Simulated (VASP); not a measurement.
# BaZnPF: formation energy of a vacancy on the Zn site, part 3 of 10

Aim: the formation energy and local structure of a vacancy on the Zn site in BaZnPF. The start is a cell from a database of measured crystal structures.

VASP 6.6.1, plane waves and PAW; the level of theory is named at each step.

So far. Step 2 (Relaxing the host crystal): The run ended after 5 ionic steps, 0.029 eV below its first step, once forces and stress met EDIFFG = -0.02. The relaxed cell has a = 4.189, c = 9.555 Å (conventional setting).

## (3) The host's dielectric tensor, for the charge correction (continued)

Level of this step: PBE; plane waves and PAW (Ba_sv, Zn, P, F) (VASP).

Parts of OUTCAR (step 3):

```text
  LATTYP: Found a simple tetragonal cell.
 ALAT       =     4.1894091261
 C/A-ratio  =     2.2807482554

 Found     12 irreducible k-points:

   dimension x,y,z NGX =    28 NGY =   28 NGZ =   64
   dimension x,y,z NGXF=    56 NGYF=   56 NGZF=  128

   ENCUT  =  400.0 eV  29.40 Ry    5.42 a.u.   6.83  6.83 15.58*2*pi/ulx,y,z

   NELECT =      68.0000    total number of electrons

  Total       -2.3646403     -2.3646403     -2.2349465      0.0000000      0.0000000     -0.0000000
  in kB      -22.5912364    -22.5912364    -21.3521706      0.0000000      0.0000000     -0.0000000
  external PRESSURE =     -22.1782145 kB  Pullay stress =       0.0000000 kB

  energy-cutoff  :      400.00
  volume of cell :      167.70
      direct lattice vectors                 reciprocal lattice vectors
     4.189409126  0.000000000  0.000000000     0.238697146  0.000000000  0.000000000
     0.000000000  4.189409126  0.000000000     0.000000000  0.238697146  0.000000000
     0.000000000  0.000000000  9.554987555     0.000000000  0.000000000  0.104657384

 POSITION                                       TOTAL-FORCE (eV/Angst)
 -----------------------------------------------------------------------------------
      0.00000      2.09470      6.40279        -0.000000      0.000000     -0.006649
      2.09470      0.00000      3.15220        -0.000000      0.000000      0.006649
      0.00000      0.00000      0.00000        -0.000000     -0.000000     -0.000000
      2.09470      2.09470      0.00000         0.000000      0.000000     -0.000000
      2.09470      0.00000      8.14464        -0.000000     -0.000000      0.018211
      0.00000      2.09470      1.41034        -0.000000      0.000000     -0.018211
      0.00000      0.00000      4.77749        -0.000000      0.000000     -0.000000
      2.09470      2.09470      4.77749        -0.000000      0.000000     -0.000000
 -----------------------------------------------------------------------------------
    total drift:                                0.000000      0.000000      0.000000

 MACROSCOPIC STATIC DIELECTRIC TENSOR (including local field effects in DFT)
 ------------------------------------------------------
           9.652243     0.000000     0.000000
           0.000000     9.652243     0.000000
           0.000000     0.000000     4.747817
 ------------------------------------------------------

 PIEZOELECTRIC TENSOR (including local field effects)  for field in x, y, z        (C/m^2)
          XX          YY          ZZ          XY          YZ          ZX
  --------------------------------------------------------------------------------
  x     0.00000     0.00000     0.00000     0.00000     0.00000     0.00000
  y     0.00000     0.00000     0.00000     0.00000     0.00000     0.00000
  z     0.00000     0.00000     0.00000     0.00000     0.00000     0.00000

 BORN EFFECTIVE CHARGES (including local field effects) (in |e|, cummulative output)
 ---------------------------------------------------------------------------------
 ion    1
    1     2.83323     0.00000     0.00000
    2     0.00000     2.83323     0.00000
    3     0.00000     0.00000     3.65012
 ion    2
    1     2.83323     0.00000    -0.00000
    2     0.00000     2.83323     0.00000
    3     0.00000     0.00000     3.65012
 ion    3
    1     2.49793     0.00000     0.00000
    2     0.00000     2.49793     0.00000
    3     0.00000     0.00000     0.45900
 ion    4
    1     2.49793     0.00000     0.00000
    2     0.00000     2.49793     0.00000
    3     0.00000     0.00000     0.45900
 ion    5
    1    -4.06429     0.00000     0.00000
    2     0.00000    -4.06429     0.00000
    3     0.00000     0.00000    -1.51646
 ion    6
    1    -4.06429     0.00000     0.00000
    2     0.00000    -4.06429    -0.00000
    3     0.00000     0.00000    -1.51646
 ion    7
    1    -1.26687     0.00000     0.00000
    2     0.00000    -1.26687     0.00000
    3     0.00000     0.00000    -2.59266
 ion    8
    1    -1.26687     0.00000     0.00000
    2     0.00000    -1.26687     0.00000
    3     0.00000     0.00000    -2.59266

 Eigenvectors and eigenvalues of the dynamical matrix
 ----------------------------------------------------

   1 f  =    9.152771 THz    57.508557 2PiTHz  305.303582 cm-1    37.852803 meV
             X         Y         Z           dx          dy          dz
      0.000000  2.094705  6.402790     0.000000    0.000000   -0.128611
      2.094705  0.000000  3.152198    -0.000000   -0.000000   -0.128611
      0.000000  0.000000  0.000000    -0.000000    0.000000    0.271339
      2.094705  2.094705  0.000000    -0.000000    0.000000    0.271339
      2.094705  0.000000  8.144643     0.000000   -0.000000   -0.467785
      0.000000  2.094705  1.410345     0.000000   -0.000000   -0.467785
      0.000000  0.000000  4.777494     0.000000   -0.000000    0.437048
      2.094705  2.094705  4.777494    -0.000000    0.000000    0.437048

   2 f  =    8.024045 THz    50.416563 2PiTHz  267.653337 cm-1    33.184769 meV
             X         Y         Z           dx          dy          dz
      0.000000  2.094705  6.402790    -0.000000   -0.000000   -0.084158
      2.094705  0.000000  3.152198     0.000000    0.000000    0.084158
      0.000000  0.000000  0.000000     0.000000    0.000000    0.000000
      2.094705  2.094705  0.000000    -0.000000    0.000000    0.000000
[...]
X         Y         Z           dx          dy          dz
      0.000000  2.094705  6.402790    -0.000000   -0.000000   -0.120152
      2.094705  0.000000  3.152198    -0.000000   -0.000000   -0.120152
      0.000000  0.000000  0.000000     0.000000    0.000000   -0.331357
      2.094705  2.094705  0.000000     0.000000    0.000000   -0.331357
      2.094705  0.000000  8.144643    -0.000000   -0.000000    0.325902
      0.000000  2.094705  1.410345    -0.000000   -0.000000    0.325902
      0.000000  0.000000  4.777494     0.000000    0.000000    0.519186
      2.094705  2.094705  4.777494     0.000000    0.000000    0.519186

   6 f  =    5.896535 THz    37.049020 2PiTHz  196.687226 cm-1    24.386097 meV
             X         Y         Z           dx          dy          dz
      0.000000  2.094705  6.402790     0.000000   -0.000000    0.000000
      2.094705  0.000000  3.152198     0.000000   -0.000000    0.000000
      0.000000  0.000000  0.000000    -0.000000    0.000000    0.036073
      2.094705  2.094705  0.000000    -0.000000    0.000000   -0.036073
      2.094705  0.000000  8.144643     0.000000   -0.000000    0.000000
      0.000000  2.094705  1.410345     0.000000   -0.000000    0.000000
      0.000000  0.000000  4.777494    -0.000000    0.000000    0.706186
      2.094705  2.094705  4.777494    -0.000000    0.000000   -0.706186

   7 f  =    5.843573 THz    36.716253 2PiTHz  194.920620 cm-1    24.167066 meV
             X         Y         Z           dx          dy          dz
      0.000000  2.094705  6.402790     0.086482   -0.223042   -0.000000
      2.094705  0.000000  3.152198     0.086482   -0.223042   -0.000000
      0.000000  0.000000  0.000000    -0.009794    0.025259   -0.000000
      2.094705  2.094705  0.000000    -0.009794    0.025259    0.000000
      2.094705  0.000000  8.144643     0.021234   -0.054764    0.000000
      0.000000  2.094705  1.410345     0.021234   -0.054764    0.000000
      0.000000  0.000000  4.777494    -0.239417    0.617470   -0.000000
      2.094705  2.094705  4.777494    -0.239417    0.617470    0.000000

   8 f  =    5.843573 THz    36.716253 2PiTHz  194.920620 cm-1    24.167066 meV
             X         Y         Z           dx          dy          dz
      0.000000  2.094705  6.402790    -0.223042   -0.086482    0.000000
      2.094705  0.000000  3.152198    -0.223042   -0.086482   -0.000000
      0.000000  0.000000  0.000000     0.025259    0.009794    0.000000
      2.094705  2.094705  0.000000     0.025259    0.009794    0.000000
      2.094705  0.000000  8.144643    -0.054764   -0.021234    0.000000
      0.000000  2.094705  1.410345    -0.054764   -0.021234   -0.000000
      0.000000  0.000000  4.777494     0.617470    0.239417   -0.000000
      2.094705  2.094705  4.777494     0.617470    0.239417    0.000000

   9 f  =    5.561196 THz    34.942022 2PiTHz  185.501516 cm-1    22.999246 meV
             X         Y         Z           dx          dy          dz
      0.000000  2.094705  6.402790     0.020524    0.071181    0.000000
      2.094705  0.000000  3.152198    -0.020524   -0.071181   -0.000000
      0.000000  0.000000  0.000000     0.133427   -0.462754    0.000000
      2.094705  2.094705  0.000000    -0.133427    0.462754    0.000000
      2.094705  0.000000  8.144643    -0.141905   -0.492159    0.000000
      0.000000  2.094705  1.410345     0.141905    0.492159   -0.000000
      0.000000  0.000000  4.777494    -0.004020    0.013943    0.000000
      2.094705  2.094705  4.777494     0.004020   -0.013943    0.000000

  10 f  =    5.561196 THz    34.942022 2PiTHz  185.501516 cm-1    22.999246 meV
             X         Y         Z           dx          dy          dz
      0.000000  2.094705  6.402790    -0.071181    0.020524    0.000000
      2.094705  0.000000  3.152198     0.071181   -0.020524   -0.000000
      0.000000  0.000000  0.000000    -0.462754   -0.133427   -0.000000
      2.094705  2.094705  0.000000     0.462754    0.133427    0.000000
      2.094705  0.000000  8.144643     0.492159   -0.141905    0.000000
      0.000000  2.094705  1.410345    -0.492159    0.141905   -0.000000
      0.000000  0.000000  4.777494     0.013943    0.004020    0.000000
      2.094705  2.094705  4.777494    -0.013943   -0.004020    0.000000

  11 f  =    5.327244 THz    33.472062 2PiTHz  177.697738 cm-1    22.031702 meV
             X         Y         Z           dx          dy          dz
      0.000000  2.094705  6.402790     0.063843   -0.076543   -0.000000
      2.094705  0.000000  3.152198     0.063843   -0.076543    0.000000
      0.000000  0.000000  0.000000     0.195815   -0.234769    0.000000
      2.094705  2.094705  0.000000     0.195815   -0.234769   -0.000000
    [... 145 further lines ...]
      0.000000  0.000000  4.777494     0.012296    0.196327    0.000000
      2.094705  2.094705  4.777494     0.012296    0.196327    0.000000

 MACROSCOPIC STATIC DIELECTRIC TENSOR IONIC CONTRIBUTION
 ------------------------------------------------------
          14.404734     0.000000     0.000000
           0.000000    14.404734    -0.000000
           0.000000    -0.000000     9.605332
 ------------------------------------------------------

 ELASTIC MODULI CONTR FROM IONIC RELAXATION (kBar)
 Direction    XX          YY          ZZ          XY          YZ          ZX
 --------------------------------------------------------------------------------
 XX        -112.5780     -4.2178    -87.7665      0.0000     -0.0000     -0.0000
 YY          -4.2178   -112.5780    -87.7665      0.0000      0.0000     -0.0000
 ZZ         -87.7665    -87.7665   -134.8553      0.0000      0.0000     -0.0000
 XY           0.0000      0.0000      0.0000      0.0000      0.0000      0.0000
 YZ          -0.0000      0.0000      0.0000      0.0000    -56.7706     -0.0000
 ZX          -0.0000     -0.0000     -0.0000      0.0000     -0.0000    -56.3194
 --------------------------------------------------------------------------------

 PIEZOELECTRIC TENSOR IONIC CONTR  for field in x, y, z        (C/m^2)
          XX          YY          ZZ          XY          YZ          ZX
  --------------------------------------------------------------------------------
  x     0.00000     0.00000     0.00000     0.00000    -0.00000     0.00000
  y    -0.00000    -0.00000    -0.00000     0.00000     0.00000    -0.00000
  z     0.00000    -0.00000     0.00000     0.00000    -0.00000     0.00000

[... 3 parts as in an earlier step ...]

[... 3 further parts left out ...]
```

Energies printed during the response cycles are not total energies of the cell. With a direct gap this small, the dielectric response converges slowly with the mesh, so tensor and charges are uncertain; a mesh that holds the point of the least gap tends to give too large a tensor.

This step gave:

```
pressure of the cell           : -2.218 GPa
largest force of the cell      : 0.01821 eV/Å
gap on the k-mesh              : 0.4152 eV
least direct gap on the k-mesh : 0.4152 eV
```

Electronic dielectric tensor with local fields:

```
9.65 0.00 0.00
0.00 9.65 0.00
0.00 0.00 4.75
```

Ionic part of the static dielectric tensor:

```
14.40  0.00  0.00
 0.00 14.40  0.00
 0.00  0.00  9.61
```

Born effective charge (e), principal values of the symmetric part by kind of site:

```tsv
atom	atoms with these values	low	middle	high	mean
Ba1	2	2.83	2.83	3.65	3.11
Zn3	2	0.46	2.50	2.50	1.82
P5	2	-4.06	-4.06	-1.52	-3.22
F7	2	-2.59	-1.27	-1.27	-1.71
```

In full for Zn3:

```
2.50 0.00 0.00
0.00 2.50 0.00
0.00 0.00 0.46
```

Lines of the infrared spectrum (strongest = 100):

```tsv
position (cm⁻¹)	lines merged	squared mode dipole, relative
67	2	0.4
72	2	0.0
93	1	4.9
95	2	0.0
125	1	0.0
139	1	0.0
178	2	100
186	2	0.0
195	2	11
197	1	0.0
225	1	30
262	2	0.0
268	1	0.0
305	1	3.6
```

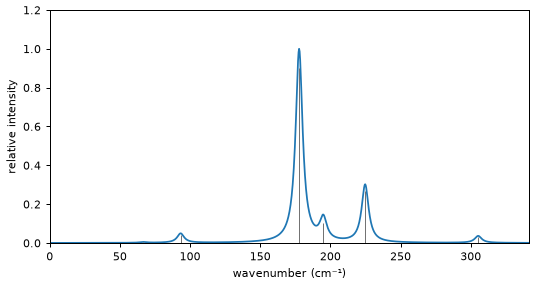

The infrared spectrum, broadened with Lorentzians of width 6 cm⁻¹; bars mark the lines.

The electrons screen with a mean of 8.02 and the ions add 12.80; the sum enters the correction.

Wall times in the study that this comes from, which may hold more runs than are used here (VASP), all on 4 MPI ranks of Intel Xeon Platinum 8488C (Sapphire Rapids), shared host:

| run | level | formula | atoms | charge | k-mesh | cutoff | wall time |
| --- | --- | --- | --- | --- | --- | --- | --- |
| cell relaxation | PBE | BaZnPF | 8 | 0 | 5×5×2 | 520 eV | 49 s |
| DFPT phonons and dielectric response | PBE | BaZnPF | 8 | 0 | 5×5×3 | 400 eV | 8.8 min |
| SCF | PBE | BaZnPF | 32 | 0 | 2×2×1 | 400 eV | 43 s |
| cell relaxation | PBE | Zn | 2 | 0 | 11×11×6 | 400 eV | 17 s |
| relaxation of atoms | PBE | Ba8Zn7P8F8 | 31 | 0 | 2×2×1 | 400 eV | 4.2 min |
| relaxation of atoms | PBE, spin-polarised | Ba8Zn7P8F8 | 31 | 0 | 2×2×1 | 400 eV | 1.9 min |
| relaxation of atoms | PBE | Ba8Zn7P8F8 | 31 | +2 | 2×2×1 | 400 eV | 4.6 min |
| relaxation of atoms | PBE, spin-polarised | Ba8Zn7P8F8 | 31 | +2 | 2×2×1 | 400 eV | 3.5 min |
| relaxation of atoms | PBE | Ba8Zn7P8F8 | 31 | -2 | 2×2×1 | 400 eV | 4.9 min |

## A fault in the set-up: too coarse a k mesh for the dielectric tensor

The dielectric tensor of the dielectric run of BaZnPF at PBE comes from a 5×5×3 mesh. It converges far more slowly with the k mesh than the energy does, because the transitions with the least energy weigh most and often lie in a small part of the zone. VASP doesn't warn of that, so only denser meshes can show it.

The rerun has a denser mesh (without the modes, to save time). Changes to INCAR:

```diff
-IBRION = 8
-NSW = 1
```

KPOINTS:

```
Automatic mesh
0
Gamma
15 15 9
0 0 0
```

VASP rounds the bands to 44 for these ranks. The runs side by side:

| run | k mesh | ε∞ xx | Born charge xx of the first Ba (e) | Born charge xx of the first Zn (e) | Born charge xx of the first P (e) | wall time |
| --- | --- | --- | --- | --- | --- | --- |
| first run | 5×5×3 | 9.652 | 2.833 | 2.498 | -4.064 | 8.8 min |
| the same again | 5×5×3 | 9.652 | 2.833 | 2.498 | -4.064 | 3.2 min |
| test | 8×8×5 | 8.470 | 2.698 | 2.351 | -3.687 | 3 min |
| test | 10×10×6 | 8.304 | 2.683 | 2.337 | -3.648 | 5.1 min |
| rerun | 15×15×9 | 8.242 | 2.678 | 2.333 | -3.636 | 10 min |

The last step of the series changes these results by at most 0.063 in ε∞ and 0.012 e, which is about how well the rerun is converged in this setting. The first run was on 4 MPI ranks of Intel Xeon Platinum 8488C (Sapphire Rapids), shared host. The new runs used another build of VASP 6.6.1, on 16 MPI ranks of AMD EPYC (Zen 5) in a virtual machine, shared host.

ε∞ xx goes from 9.652 to 8.242 (-14.6 %), the Born charge xx of the first Ba goes from 2.833 to 2.678 e (-5.5 %) and the Born charge xx of the first Zn goes from 2.498 to 2.333 e (-6.6 %). These values supersede the first ones. Other numbers and conclusions above still rest on the first settings, and may be off too.

[end of part 3 of 10]

[Lines on the potential files, build, host, timing and source positions are cut from VASP's logs without a mark.]

[Logs are printed without paths, hosts, clocks, repeated set-up lines and the standing remarks that a program may print on its own settings, such as how far it seeks lower states.]

[Hosts, paths, dates, database ids (printed as entryN), source tags and the programs' standing remarks are cut or masked in the printed files.]

[Runs that stopped without an error message from VASP are left out.]

[In band tables of VASP the shares of atoms and orbitals are scaled to a sum of 1 inside the atoms' spheres.]
